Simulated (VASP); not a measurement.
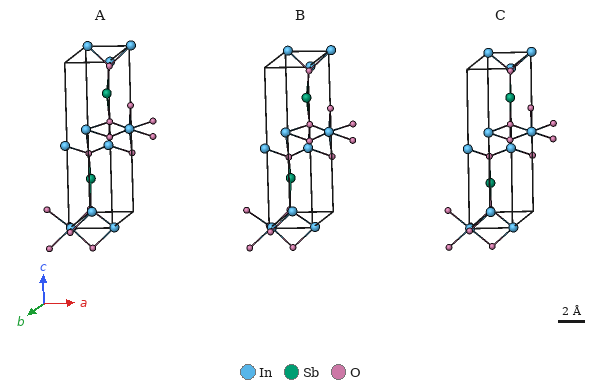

3 geometries from one relaxation of crystalline InSbO2 (a generated structure, set up in P1), in shuffled order. The picture is a ball-and-stick view of the cell of the calculation, seen from a free direction.

The run lets cell and atoms move.

The calculation used Kohn-Sham DFT of a periodic cell, PBE, VASP PAW PBE potentials, recommended (VASP 6.6.1). Settings: plane-wave cutoff 520 eV; k-point mesh 8 × 8 × 2; occupations gaussian; smearing width 0.15 eV; no spin polarisation.

Order the frames from highest to lowest energy.

Answer. B, A, C. They are steps 0, 2, 26, at +1.422 eV per cell of the calculation, +0.492 eV per cell of the calculation relative to the last. The energy falls by 1.422 eV per cell of the calculation in 26 geometry steps. The largest force component goes from 6.3 to 0.016 eV/Å. The pressure goes from 4.25 to −0.06 GPa. The atom that moves furthest relative to the cell is a Sb atom (0.35 Å along [0 3 −1]). By element the largest moves are Sb 0.35 Å, O 0.20 Å, In 0.16 Å. The drawn cell changes as follows: a 3.349 → 3.345 Å (−0.1 %), b 3.356 → 3.344 Å (−0.4 %), c 13.785 → 13.628 Å (−1.1 %), α 88.8° → 89.9°, β 91.5° → 90.0°, γ 120.1° → 120.0°; the volume changes by −1.4 %. Some distances before and after: O–Sb 1.852 → 2.291 Å, In–O 2.582 → 2.239 Å, O–Sb 2.615 → 2.285 Å, In–O 1.988 → 2.231 Å. Bond angles that change, for instance: O–In–O 167.8° → 179.7°, O–In–O 95.1° → 83.2°, O–Sb–O 168.2° → 179.5°. The space group stays P1 (No. 1).

The PBE cell relaxation behind this (8 atoms in its input) needed 14 min of wall time on 4 MPI ranks of AMD EPYC 7R13 (Zen 3). Command: `mpirun -np 4 vasp_std > vasp.out`. The host was shared, so the time is rough.

Refining the calculation:

There is a warning in the output of the VASP run above:

```
You have a (more or less) 'small supercell' and for smaller cells
it is recommended to use the reciprocal-space projection scheme!
The real-space optimization is not efficient for small cells and it
is also less accurate ...
Therefore, set LREAL=.FALSE. in the INCAR file.
```

LREAL = Auto evaluates the projectors on a real-space grid. That approximation is meant to save time in large cells, and LREAL = .FALSE. avoids its error.

So the calculation was run again with this line in the INCAR, all else as before:

```
LREAL = .FALSE.
```

The warning no longer appears.

|  | first run | second run |
| --- | --- | --- |
| relaxed length of the first cell vector (Å) | 3.345 | 3.342 |
| relaxed length of the second cell vector (Å) | 3.344 | 3.343 |
| relaxed length of the third cell vector (Å) | 13.628 | 13.623 |

Here the values hardly move, which could only be known by checking. The table's cell vectors are those of the input file, which needn't be the axes named or drawn above.

Both runs used VASP 6.6.1, the later one in a build with local bug fixes. The second took 37 min on one core of an Intel Xeon Platinum 8259CL, on a shared host.
